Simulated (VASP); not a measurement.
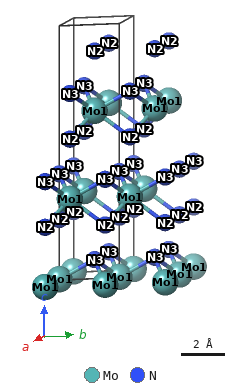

Solid MoN2 (a generated structure, set up in R3m), before the relaxation. A ball-and-stick model of the conventional cell (3 times the calculation's cell), repeated 2 × 2 × 1 with one cell outlined, seen slightly off an axis. Lengths and directions refer to the drawn axes.

The run lets cell and atoms move.

Computed with Kohn-Sham DFT of a periodic cell, LDA, VASP PAW LDA potentials, recommended in VASP 6.6.1.

Input
```
PREC = Accurate
ENCUT = 350
EDIFF = 1E-7
ISMEAR = 0
SIGMA = 0.02
LREAL = F
LASPH = T
NELM = 100
ALGO = Normal
ISIF = 3
LWAVE = F
LCHARG = F
GGA = CA
IBRION = 2
NSW = 80
EDIFFG = -0.002
```

Command:
```bash
cat potpaw_LDA.64/Mo_sv/POTCAR potpaw_LDA.64/N/POTCAR > POTCAR
mpirun -np 1 vasp_std > vasp.out
```

The structure:
```
Mo N
1.0
     1.47072    0.84912    4.00739
    -1.47072    0.84912    4.00739
     0.00000   -1.69824    4.00739
Mo N
1 2
Direct
  0.00358 0.00358 0.00358
  0.23837 0.23837 0.23837
  0.41804 0.41804 0.41804
```

### Predict the outcome.

After 18 geometry steps the energy has fallen by 22.5 meV per atom. Largest force component: 0.048 eV/Å at the start, 0.0017 eV/Å at the end. Pressure: −4.11 GPa at the start and 0.01 GPa at the end. The largest move relative to the cell is that of N2, 0.068 Å along −c. Largest moves by element: N 0.068 Å, Mo 0.033 Å. The volume changes by −4.3 %, with a = b 2.941 → 2.981 Å (+1.3 %), c 12.022 → 11.201 Å (−6.8 %). Some distances before and after: Mo1–N2 2.823 → 2.529 Å, Mo1–Mo1 2.941 → 2.981 Å, Mo1–N2 (another image) 2.071 → 2.101 Å, Mo1–N3 1.958 → 1.948 Å. Among the angles between lasting bonds that change: Mo1–N3–Mo1 97.4° → 99.9°, N3–Mo1–N3 97.4° → 99.9°. The space group stays R3m (No. 160).

After the run, drawn alike:

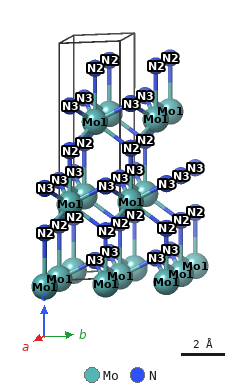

Limits of the set-up: layers or molecules are held without a dispersion correction, so any spacing between them is unreliable.

Cost: the LDA cell relaxation behind this (3 atoms in its input) needed 2.4 min on one MPI rank of Intel Xeon Platinum 8259CL (Skylake/Cascade Lake). The host was shared, so the time is rough.

Refining the calculation:

There is a fault in the input of the VASP run above. ENCUT = 350 eV lies below the default cutoff (ENMAX) of the N potential. An incomplete basis shows most in the stress, where it acts as a false pressure (Pulay stress), and so also in a relaxed cell. The usual choice for stresses is about 1.3 times the largest ENMAX.

The run was repeated with this line in the INCAR, all else as before:

```
ENCUT = 520
```

|  | first run | second run |
| --- | --- | --- |
| relaxed volume per atom (Å³) | 9.58 | 10.13 |
| relaxed length of the first cell vector (Å) | 4.111 | 4.150 |

With the change the relaxed volume per atom grows by 0.55 Å³ (5.7 %). As far as this setting goes, the second run's values are the better ones. But the second run ends far from its input cell, whose plane waves it kept, so it should be relaxed again from there. The other settings and the input cell are as before, and weren't tested. The table's cell vectors are those of the input file, which needn't be the axes named or drawn above.

Both runs used VASP 6.6.1, the later one in a build with local bug fixes that don't change this comparison. The second took 198 s on one core of an Intel Xeon 6975P-C, on a shared host.
